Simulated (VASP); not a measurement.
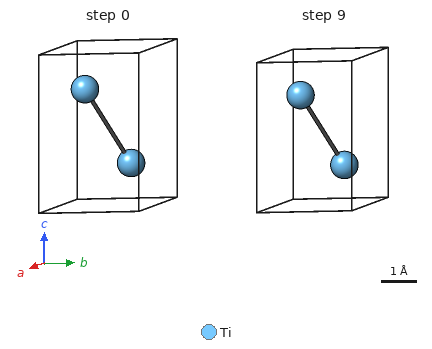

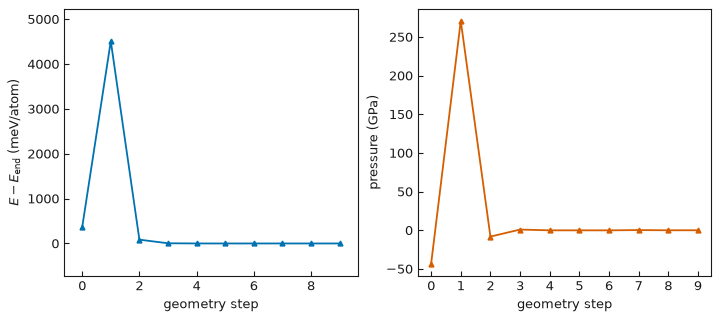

First and last geometry of a relaxation of solid Ti (set up in P6_3/mmc), with the history of the run. The picture is a ball-and-stick view of the cell of the calculation, seen slightly off an axis.

The run lets cell and atoms move.

The calculation used Kohn-Sham DFT of a periodic cell, PBE, VASP PAW PBE potentials, recommended in VASP 6.6.1.

Input
```
SYSTEM = Ti
PREC = Accurate ; ENCUT = 200
EDIFF = 1E-7 ; ISMEAR = 0
SIGMA = 0.1 ; LREAL = .FALSE.
LASPH = .TRUE. ; NELM = 100
ALGO = Fast ; ISIF = 3
LWAVE = .FALSE. ; LCHARG = .FALSE.
GGA = PE ; IBRION = 2
NSW = 80 ; EDIFFG = -0.002
```

Launched with:
```bash
cat potpaw_PBE.64/Ti_sv/POTCAR > POTCAR
mpirun -np 1 vasp_std > vasp.out
```

> Read the history and describe the run.

It converged. The atoms keep their places relative to the cell (all moves are under 0.005 Å). Cell: a = b 2.950 → 2.803 Å (−5.0 %), c 4.680 → 4.429 Å (−5.4 %). Volume −14.6 %. Near-neighbour distances that change, for instance: Ti–Ti 2.894 → 2.743 Å, Ti–Ti 2.950 → 2.803 Å. The space group stays P6_3/mmc (No. 194). Over 9 geometry steps the energy falls by 362 meV per atom. All forces vanish by symmetry, so only the cell relaxes. Pressure: −43.24 GPa at the start and 0.01 GPa at the end. At step 1 the optimiser overshot: the energy rose above the start, and later steps came back. The volume changes by over a tenth within one run on a fixed set of plane waves, so the end point should be relaxed again from the new cell.

The PBE cell relaxation behind this (2 atoms in its input) took 12 min of wall time on one MPI rank of Intel Xeon Platinum 8259CL (Skylake/Cascade Lake). The host was shared with other jobs, which can slow a run.

Checking the settings:

A setting needs another look in the VASP run above. ENCUT = 200 eV lies below the default cutoff (ENMAX) of the Ti_sv potential. An incomplete basis shows most in the stress, where it acts as a false pressure (Pulay stress), and so also in a relaxed cell. The usual choice for stresses is about 1.3 times the largest ENMAX.

The run was repeated with this line in the INCAR, and nothing else changed:

```
ENCUT = 360
```

|  | first run | second run |
| --- | --- | --- |
| relaxed volume per atom (Å³) | 15.07 | 17.21 |
| relaxed length of the first cell vector (Å) | 2.803 | 2.928 |
| relaxed length of the third cell vector (Å) | 4.429 | 4.635 |

With the change the relaxed volume per atom grows by 2.14 Å³ (14 %). As far as this setting goes, the second run's values are the better ones. The other settings and the input cell are as before, and weren't tested.

Both runs used VASP 6.6.1, the later one in a build with local bug fixes that don't change this comparison. The second took 237 s on one core of an Intel Xeon 6975P-C, on a shared host.
